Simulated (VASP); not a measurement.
**Geometry relaxation of ZnCd3Se3S (part 2 of 5)**

ZnCd3Se3S (8 atoms in the cell); Kohn-Sham DFT of a periodic cell, PBE, VASP PAW PBE potentials, recommended, no spin polarisation (VASP 6.6.1); cutoff 520 eV, 6×6×2 k-mesh, Gaussian smearing of 0.15 eV. The structure was built on a prototype by a generator; it need not be a known phase.

Geometry of the input (Å; fractional positions):
```
4.0656  0.0179  -0.0008
-2.0173  3.5629  0.0876
-0.0028  0.3328  14.0290
Zn 0.9706  0.0018  0.9865
Cd 0.7343  0.3222  0.4972
Cd 0.3276  0.6832  0.7691
Cd 0.3311  0.6736  0.2392
Se 0.5966  0.3001  0.6962
Se 0.9939  0.9736  0.1869
Se 0.3660  0.6994  0.4302
S  0.3191  0.6451  0.9490
```

OSZICAR, continued
```
RMM:   5    -0.228643759688E+02    0.11051E-04   -0.14901E-04  3437   0.667E-02    0.154E-02
RMM:   6    -0.228643797639E+02   -0.37950E-05   -0.27714E-05  2224   0.257E-02
  25 F= -.22864380E+02 E0= -.22864230E+02  d E =-.278353E-02
       N       E                     dE             d eps       ncg     rms          rms(c)
DAV:   1    -0.228652648819E+02   -0.88891E-03   -0.16969E+00  3440   0.584E+00    0.265E-01
RMM:   2    -0.228654862986E+02   -0.22142E-03   -0.13314E-02  3440   0.621E-01    0.106E-01
RMM:   3    -0.228654295165E+02    0.56782E-04   -0.19206E-03  3442   0.228E-01    0.688E-02
RMM:   4    -0.228653938232E+02    0.35693E-04   -0.32272E-04  3446   0.979E-02    0.342E-02
RMM:   5    -0.228653891289E+02    0.46943E-05   -0.73178E-05  3328   0.492E-02
  26 F= -.22865389E+02 E0= -.22865244E+02  d E =-.100937E-02
       N       E                     dE             d eps       ncg     rms          rms(c)
DAV:   1    -0.228656062707E+02   -0.21245E-03   -0.28524E-01  3584   0.239E+00    0.107E-01
RMM:   2    -0.228656479684E+02   -0.41698E-04   -0.22699E-03  3440   0.257E-01    0.435E-02
RMM:   3    -0.228656417439E+02    0.62245E-05   -0.32757E-04  3440   0.943E-02    0.294E-02
RMM:   4    -0.228656365677E+02    0.51763E-05   -0.55829E-05  3112   0.408E-02
  27 F= -.22865637E+02 E0= -.22865493E+02  d E =-.125680E-02
       N       E                     dE             d eps       ncg     rms          rms(c)
DAV:   1    -0.228658083315E+02   -0.16659E-03   -0.11391E+00  3440   0.479E+00    0.215E-01
RMM:   2    -0.228659557764E+02   -0.14744E-03   -0.89345E-03  3440   0.507E-01    0.878E-02
RMM:   3    -0.228659181828E+02    0.37594E-04   -0.12804E-03  3442   0.186E-01    0.582E-02
RMM:   4    -0.228658929998E+02    0.25183E-04   -0.21784E-04  3449   0.801E-02    0.283E-02
RMM:   5    -0.228658903823E+02    0.26176E-05   -0.49532E-05  2928   0.405E-02
  28 F= -.22865890E+02 E0= -.22865751E+02  d E =-.151062E-02
       N       E                     dE             d eps       ncg     rms          rms(c)
DAV:   1    -0.228659467644E+02   -0.53765E-04   -0.17395E+00  3440   0.604E+00    0.211E-01
RMM:   2    -0.228669284845E+02   -0.98172E-03   -0.12898E-02  3440   0.587E-01    0.712E-02
RMM:   3    -0.228670356327E+02   -0.10715E-03   -0.17035E-03  3447   0.218E-01    0.559E-02
RMM:   4    -0.228670185392E+02    0.17094E-04   -0.23603E-04  3448   0.833E-02    0.293E-02
RMM:   5    -0.228670165604E+02    0.19788E-05   -0.66011E-05  2994   0.423E-02
  29 F= -.22867017E+02 E0= -.22866881E+02  d E =-.112618E-02
       N       E                     dE             d eps       ncg     rms          rms(c)
DAV:   1    -0.228671398856E+02   -0.12135E-03   -0.20083E-01  3661   0.205E+00    0.709E-02
RMM:   2    -0.228672561276E+02   -0.11624E-03   -0.15317E-03  3440   0.201E-01    0.248E-02
RMM:   3    -0.228672702239E+02   -0.14096E-04   -0.20686E-04  3423   0.758E-02    0.203E-02
RMM:   4    -0.228672685137E+02    0.17102E-05   -0.29021E-05  2286   0.288E-02
  30 F= -.22867269E+02 E0= -.22867134E+02  d E =-.137813E-02
       N       E                     dE             d eps       ncg     rms          rms(c)
DAV:   1    -0.228670192031E+02    0.25102E-03   -0.80233E-01  3440   0.409E+00    0.143E-01
RMM:   2    -0.228674637403E+02   -0.44454E-03   -0.58926E-03  3440   0.393E-01    0.485E-02
RMM:   3    -0.228675129986E+02   -0.49258E-04   -0.78089E-04  3445   0.147E-01    0.377E-02
RMM:   4    -0.228675052713E+02    0.77272E-05   -0.10796E-04  3275   0.557E-02    0.192E-02
RMM:   5    -0.228675046845E+02    0.58684E-06   -0.29131E-05  2342   0.277E-02
  31 F= -.22867505E+02 E0= -.22867373E+02  d E =-.161430E-02
       N       E                     dE             d eps       ncg     rms          rms(c)
DAV:   1    -0.228703037243E+02   -0.27985E-02   -0.10192E+00  3452   0.508E+00    0.439E-01
RMM:   2    -0.228685943532E+02    0.17094E-02   -0.18113E-02  3440   0.829E-01    0.170E-01
RMM:   3    -0.228683368719E+02    0.25748E-03   -0.24278E-03  3442   0.246E-01    0.113E-01
RMM:   4    -0.228682251769E+02    0.11169E-03   -0.47604E-04  3442   0.114E-01    0.542E-02
RMM:   5    -0.228682062009E+02    0.18976E-04   -0.12060E-04  3416   0.636E-02    0.182E-02
RMM:   6    -0.228682056661E+02    0.53479E-06   -0.24313E-05  2153   0.248E-02
  32 F= -.22868206E+02 E0= -.22868066E+02  d E =-.700982E-03
       N       E                     dE             d eps       ncg     rms          rms(c)
DAV:   1    -0.228682280374E+02   -0.21836E-04   -0.52223E-03  3896   0.366E-01    0.326E-02
RMM:   2    -0.228682195258E+02    0.85116E-05   -0.10061E-04  3396   0.607E-02    0.122E-02
RMM:   3    -0.228682179595E+02    0.15663E-05   -0.13691E-05  1846   0.183E-02
  33 F= -.22868218E+02 E0= -.22868079E+02  d E =-.713275E-03
       N       E                     dE             d eps       ncg     rms          rms(c)
DAV:   1    -0.228682761735E+02   -0.56648E-04   -0.20746E-02  3548   0.720E-01    0.615E-02
RMM:   2    -0.228682396728E+02    0.36501E-04   -0.36583E-04  3440   0.116E-01    0.260E-02
RMM:   3    -0.228682328975E+02    0.67753E-05   -0.50280E-05  3023   0.353E-02
  34 F= -.22868233E+02 E0= -.22868093E+02  d E =-.728213E-03
       N       E                     dE             d eps       ncg     rms          rms(c)
DAV:   1    -0.228707942722E+02   -0.25546E-02   -0.49286E-01  3455   0.365E+00    0.381E-01
RMM:   2    -0.228690410199E+02    0.17533E-02   -0.11024E-02  3440   0.670E-01    0.152E-01
RMM:   3    -0.228687737708E+02    0.26725E-03   -0.15771E-03  3440   0.196E-01    0.948E-02
RMM:   4    -0.228686916721E+02    0.82099E-04   -0.34886E-04  3445   0.983E-02    0.464E-02
RMM:   5    -0.228686840342E+02    0.76379E-05   -0.86282E-05  3106   0.554E-02
  35 F= -.22868684E+02 E0= -.22868547E+02  d E =-.451137E-03
       N       E                     dE             d eps       ncg     rms          rms(c)
DAV:   1    -0.228687587689E+02   -0.67097E-04   -0.15507E-02  3813   0.644E-01    0.657E-02
RMM:   2    -0.228687038610E+02    0.54908E-04   -0.34733E-04  3440   0.120E-01    0.271E-02
RMM:   3    -0.228686971739E+02    0.66871E-05   -0.50091E-05  3040   0.353E-02
  36 F= -.22868697E+02 E0= -.22868560E+02  d E =-.464276E-03
       N       E                     dE             d eps       ncg     rms          rms(c)
DAV:   1    -0.228696259447E+02   -0.92208E-03   -0.27391E-01  3446   0.252E+00    0.208E-01
RMM:   2    -0.228690594179E+02    0.56653E-03   -0.34884E-03  3440   0.370E-01    0.969E-02
RMM:   3    -0.228689337099E+02    0.12571E-03   -0.61401E-04  3440   0.125E-01    0.554E-02
RMM:   4    -0.228688987076E+02    0.35002E-04   -0.14737E-04  3442   0.654E-02    0.263E-02
RMM:   5    -0.228688968734E+02    0.18342E-05   -0.32973E-05  2477   0.353E-02
  37 F= -.22868897E+02 E0= -.22868760E+02  d E =-.199699E-03
```

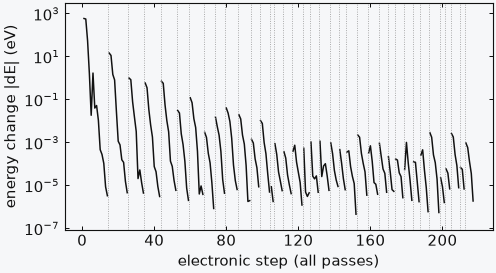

*Convergence of the self-consistent field: energy change |dE| against the electronic step. Each stretch between dotted lines is the SCF of one geometry step of a relaxation.*

The 37 ionic steps take 2 to 14 electronic steps each. The density is held fixed in the first few steps, and dE rises again when its update begins.

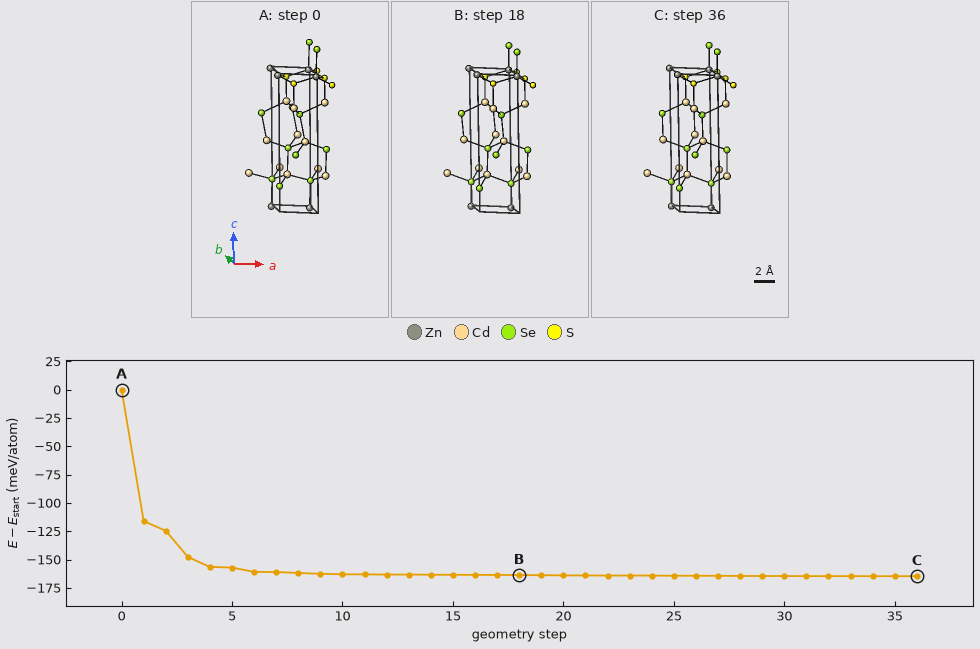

*Frames of the relaxation (ball-and-stick view of the cell of the calculation, with bonded neighbours outside it, seen slightly off an axis) above the curves, on which the letters mark them (steps are counted from 0).*

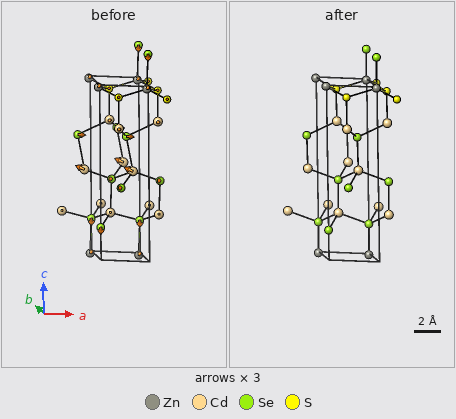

*Before (left) and after (right) the relaxation, at one scale (ball-and-stick view of the cell of the calculation, with bonded neighbours outside it, seen slightly off an axis). The orange arrows give the displacements (without the part carried along by the change of the cell), magnified 3 times.*

The atom that moves furthest relative to the cell is Cd2 (0.30 Å). Largest moves by element: Cd 0.30 Å, Se 0.25 Å, Zn 0.15 Å, S 0.06 Å. Cell: a 4.066 → 4.238 Å (+4.2 %), b 4.095 → 4.242 Å (+3.6 %), c 14.033 → 14.051 Å (+0.1 %), α 87.6° → 90.0°, γ 119.3° → 120.0°. Volume +7.5 %. Among the contacts that change: Zn1–Se6 2.813 → 2.480 Å, Cd4–Se6 2.344 → 2.647 Å, Cd3–Se5 2.389 → 2.654 Å, Cd2–Se7 2.422 → 2.646 Å. Among the angles that change: Se5–Cd2–Se7 100.2° → 111.8°, Cd4–Se6–Cd4 116.0° → 106.4°, Se6–Cd4–Se6 116.0° → 106.4°. The space group stays P1 (No. 1). The energy falls by 165 meV per atom in 36 geometry steps. The largest force component goes from 2.1 to 0.016 eV/Å. (Atoms are counted from 1 in the order of the input.)

Parts of OUTCAR
```
PREC = Normal
   ENCUT = 520
   EDIFF = 1E-5
   ISMEAR = 0
   LREAL = Auto
   LASPH = True
   NELM = 80
   ISIF = 3
   GGA = PE
   IBRION = 2
   NSW = 110
   EDIFFG = -0.03
   ISYM = 0

 ion  position               nearest neighbor table
   1  0.971  0.002  0.987-   8 2.34   8 2.39   8 2.55   6 2.81
   2  0.734  0.322  0.497-   7 2.42   7 2.47   7 2.77   5 2.84
   3  0.328  0.683  0.769-   5 2.39   8 2.52   5 2.55   5 2.81
   4  0.331  0.674  0.239-   6 2.34   6 2.45   6 2.64   7 2.69
   5  0.597  0.300  0.696-   3 2.39   3 2.55   3 2.81   2 2.84
   6  0.994  0.974  0.187-   4 2.34   4 2.45   4 2.64   1 2.81
   7  0.366  0.699  0.430-   2 2.42   2 2.47   4 2.69   2 2.77
   8  0.319  0.645  0.949-   1 2.34   1 2.39   3 2.52   1 2.55

IMPORTANT INFORMATION: All symmetrisations will be switched off!
NOSYMM: (Re-)initialisation of all symmetry stuff for point group C_1.

----------------------------------------------------------------------------------------

                                     Primitive cell

  volume of cell :     203.6059

  direct lattice vectors                    reciprocal lattice vectors
     4.065640810  0.017879290 -0.000844640     0.245351741  0.138999155 -0.003248473
    -2.017336010  3.562909020  0.087561880    -0.001233316  0.280134542 -0.006645580
    -0.002793590  0.332796140 14.029045770     0.000022469 -0.001740083  0.071321968

  length of vectors
     4.065680211  4.095318345 14.032992777     0.282008501  0.280216071  0.071343195

  position of ions in fractional coordinates (direct lattice)
     0.970588850  0.001789530  0.986518140
     0.734321670  0.322193620  0.497220980
     0.327641280  0.683191380  0.769119380
     0.331116420  0.673626560  0.239155650
     0.596638410  0.300079770  0.696156620
     0.993937250  0.973607660  0.186896020
     0.365994320  0.699376990  0.430232470
     0.319126360  0.645061850  0.948968230

  ion indices of the primitive-cell ions
   primitive index   ion index
                 1           1
                 2           2
                 3           3
                 4           4
                 5           5
                 6           6
                 7           7
                 8           8

----------------------------------------------------------------------------------------

 KPOINTS: regular mesh

Automatic generation of k-mesh.
 Grid dimensions read from file:
 generate k-points for:    6    6    2

 Generating k-lattice:

  Cartesian coordinates                     Fractional coordinates (reciprocal lattice)
     0.040891957  0.023166526 -0.000541412     0.166666667  0.000000000 -0.000000000
    -0.000205553  0.046689090 -0.001107597     0.000000000  0.166666667  0.000000000
     0.000011235 -0.000870041  0.035660984     0.000000000  0.000000000  0.500000000

  Length of vectors
     0.047001417  0.046702678  0.035671598

  Shift w.r.t. Gamma in fractional coordinates (k-lattice)
     0.000000000  0.000000000  0.000000000

 Subroutine IBZKPT returns following result:
 ===========================================

 Found     40 irreducible k-points:

 Following reciprocal coordinates:
            Coordinates               Weight
  0.000000  0.000000  0.000000      1.000000
  0.166667 -0.000000 -0.000000      2.000000
  0.333333 -0.000000 -0.000000      2.000000
  0.500000 -0.000000  0.000000      1.000000
  0.000000  0.166667 -0.000000      2.000000
  0.166667  0.166667 -0.000000      2.000000
  0.333333  0.166667 -0.000000      2.000000
  0.500000  0.166667 -0.000000      2.000000
 -0.333333  0.166667  0.000000      2.000000
 -0.166667  0.166667 -0.000000      2.000000
  0.000000  0.333333 -0.000000      2.000000
  0.166667  0.333333 -0.000000      2.000000
  0.333333  0.333333  0.000000      2.000000
  0.500000  0.333333  0.000000      2.000000
 -0.333333  0.333333 -0.000000      2.000000
 -0.166667  0.333333  0.000000      2.000000
 -0.000000  0.500000  0.000000      1.000000
  0.166667  0.500000  0.000000      2.000000
  0.333333  0.500000  0.000000      2.000000
  0.500000  0.500000  0.000000      1.000000
  0.000000  0.000000  0.500000      1.000000
  0.166667 -0.000000  0.500000      2.000000
  0.333333 -0.000000  0.500000      2.000000
  0.500000 -0.000000  0.500000      1.000000
 [... further k-points ...]
   k-points           NKPTS =     40   k-points in BZ     NKDIM =     40   number of bands    NBANDS=     43
   number of dos      NEDOS =    301   number of ions     NIONS =      8
   total plane-waves  NPLWV =  46080
   dimension x,y,z NGX =    24 NGY =   24 NGZ =   80
   dimension x,y,z NGXF=    48 NGYF=   48 NGZF=  160
   ions per type =               1   3   3   1
   NGX,Y,Z   is equivalent  to a cutoff of   9.81,  9.74,  9.48 a.u.
   NGXF,Y,Z  is equivalent  to a cutoff of  19.63, 19.49, 18.95 a.u.
 SYSTEM =  unknown system
   PREC   = normal    normal or accurate (medium, high low for compatibility)
   ISTART =      0    job   : 0-new  1-cont  2-samecut
   ICHARG =      2    charge: 1-file 2-atom 10-const
   ISPIN  =      1    spin polarized calculation?
   LNONCOLLINEAR =      F non collinear calculations
   LSORBIT =      F    spin-orbit coupling
   LASPH  =      T    aspherical Exc in radial PAW
   ENCUT  =  520.0 eV  38.22 Ry    6.18 a.u.   7.56  7.61 26.09*2*pi/ulx,y,z
   NELM   =     80;   NELMIN=  2; NELMDL= -5     # of ELM steps
   EDIFF  = 0.1E-04   stopping-criterion for ELM
   LREAL  =      T    real-space projection
   EDIFFG = -.3E-01   stopping-criterion for IOM
   NSW    =    110    number of steps for IOM
   IBRION =      2    ionic relax: 0-MD 1-quasi-New 2-CG
   NFREE  =      1    steps in history (QN), initial steepest desc. (CG)
   ISIF   =      3    stress and relaxation
   ISYM   =      0    0-nonsym 1-usesym 2-fastsym
   POTIM  = 0.5000    time-step for ionic-motion
   TEBEG  =    0.0;   TEEND  =   0.0 temperature during run
   PSTRESS=    0.0 pullay stress
   NELECT =      72.0000    total number of electrons
   NUPDOWN=      -1.0000    fix difference up-down
   EMIN   =  10.00;   EMAX   =-10.00  energy-range for DOS
   EFERMI =   0.00;   METHOD = LEGACY
   ISMEAR =     0;   SIGMA  =   0.15  broadening in eV -4-tet -1-fermi 0-gaus
   EFERMI_NEDOS =   21; number of points for ismear=-14 and -15
   IALGO  =     68    algorithm
   IMIX   =      4    mixing-type and parameters
     AMIX     =   0.40;   BMIX     =  1.00
     AMIX_MAG =   1.60;   BMIX_MAG =  1.00
  volume/ion in A,a.u.               =      25.45       171.75
  Fermi-wavevector in a.u.,A,eV,Ry     =   1.157681  2.187700 18.234867  1.340225
  Thomas-Fermi vector in A             =   2.294290
   LORBIT       =      0    0 simple, 1 ext, 2 COOP (PROOUT), +10 PAW based schemes
   GGA     = PE    functional components
   LHFCALC =     F    Hartree Fock is set to
   AEXX    =    0.0000 exact exchange contribution
   IVDW    =     0    specifies the selected vdW correction
   LEPSILON=     F    determine dielectric tensor
   LRPA    =     F    only Hartree local field effects (RPA)
 conjugate gradient relaxation of ions
 non-spin polarized calculation
 RMM-DIIS sequential band-by-band and
 Gauss-broadening in eV      SIGMA  =   0.15
  energy-cutoff  :      520.00
  volume of cell :      203.61
 maximum number of plane-waves:      5510
   NGX = 15   NGY = 15   NGZ = 53

--------------------------------------- Ionic step        1  -------------------------------------------

 number of electron      71.9999977 magnetization

 Free energy of the ion-electron system (eV)
  ---------------------------------------------------
  ext. energy  EPLUGINS =         0.00000000
  ---------------------------------------------------
  free energy    TOTEN  =       -21.55124099 eV

  energy without entropy =      -21.54910830  energy(sigma->0) =      -21.55017464

------------------------ aborting loop because EDIFF is reached ----------------------------------------

  FORCE on cell =-STRESS in cart. coord.  units (eV):
  Direction    XX          YY          ZZ          XY          YZ          ZX
  --------------------------------------------------------------------------------------
  -------------------------------------------------------------------------------------
  Total       11.0696470     11.6783465      2.5671712     -0.5476734     -3.1121909     -0.6942654
  in kB       87.1071685     91.8970310     20.2010969     -4.3096475    -24.4898626     -5.4631820
  external PRESSURE =      66.4017655 kB  Pullay stress =       0.0000000 kB

 VOLUME and BASIS-vectors are now :
 -----------------------------------------------------------------------------
  energy-cutoff  :      520.00
  volume of cell :      203.61
      direct lattice vectors                 reciprocal lattice vectors
     4.065640810  0.017879290 -0.000844640     0.245351741  0.138999155 -0.003248473
    -2.017336010  3.562909020  0.087561880    -0.001233316  0.280134542 -0.006645580
    -0.002793590  0.332796140 14.029045770     0.000022469 -0.001740083  0.071321968

 POSITION                                       TOTAL-FORCE (eV/Angst)
```

(Continued in part 3 of 5.)

The PBE cell relaxation behind this (8 atoms in its input) took 18 min of wall time on 4 MPI ranks of AMD EPYC 7R13 (Zen 3). Command: `mpirun -np 4 vasp_std > vasp.out`. The host was shared with other jobs, which can slow a run.

A second look at the settings:

There is a warning in the output of the VASP run above:

```
You have a (more or less) 'small supercell' and for smaller cells
it is recommended to use the reciprocal-space projection scheme!
The real-space optimization is not efficient for small cells and it
is also less accurate ...
Therefore, set LREAL=.FALSE. in the INCAR file.
```

LREAL = Auto evaluates the projectors on a real-space grid. That approximation is meant to save time in large cells, and LREAL = .FALSE. avoids its error.

So the calculation was run again with this line in the INCAR, and nothing else changed:

```
LREAL = .FALSE.
```

The warning no longer appears.

|  | first run | second run |
| --- | --- | --- |
| energy per atom, σ → 0 (eV) | -2.8586 | -2.8586 |
| relaxed length of the first cell vector (Å) | 4.238 | 4.245 |
| relaxed length of the second cell vector (Å) | 4.242 | 4.249 |
| relaxed length of the third cell vector (Å) | 14.051 | 14.034 |

Here the values hardly move, which could only be known by checking.

Both runs used VASP 6.6.1, the later one in a build with local bug fixes. The second took 52 min on one core of an Intel Xeon Platinum 8375C, on a shared host.
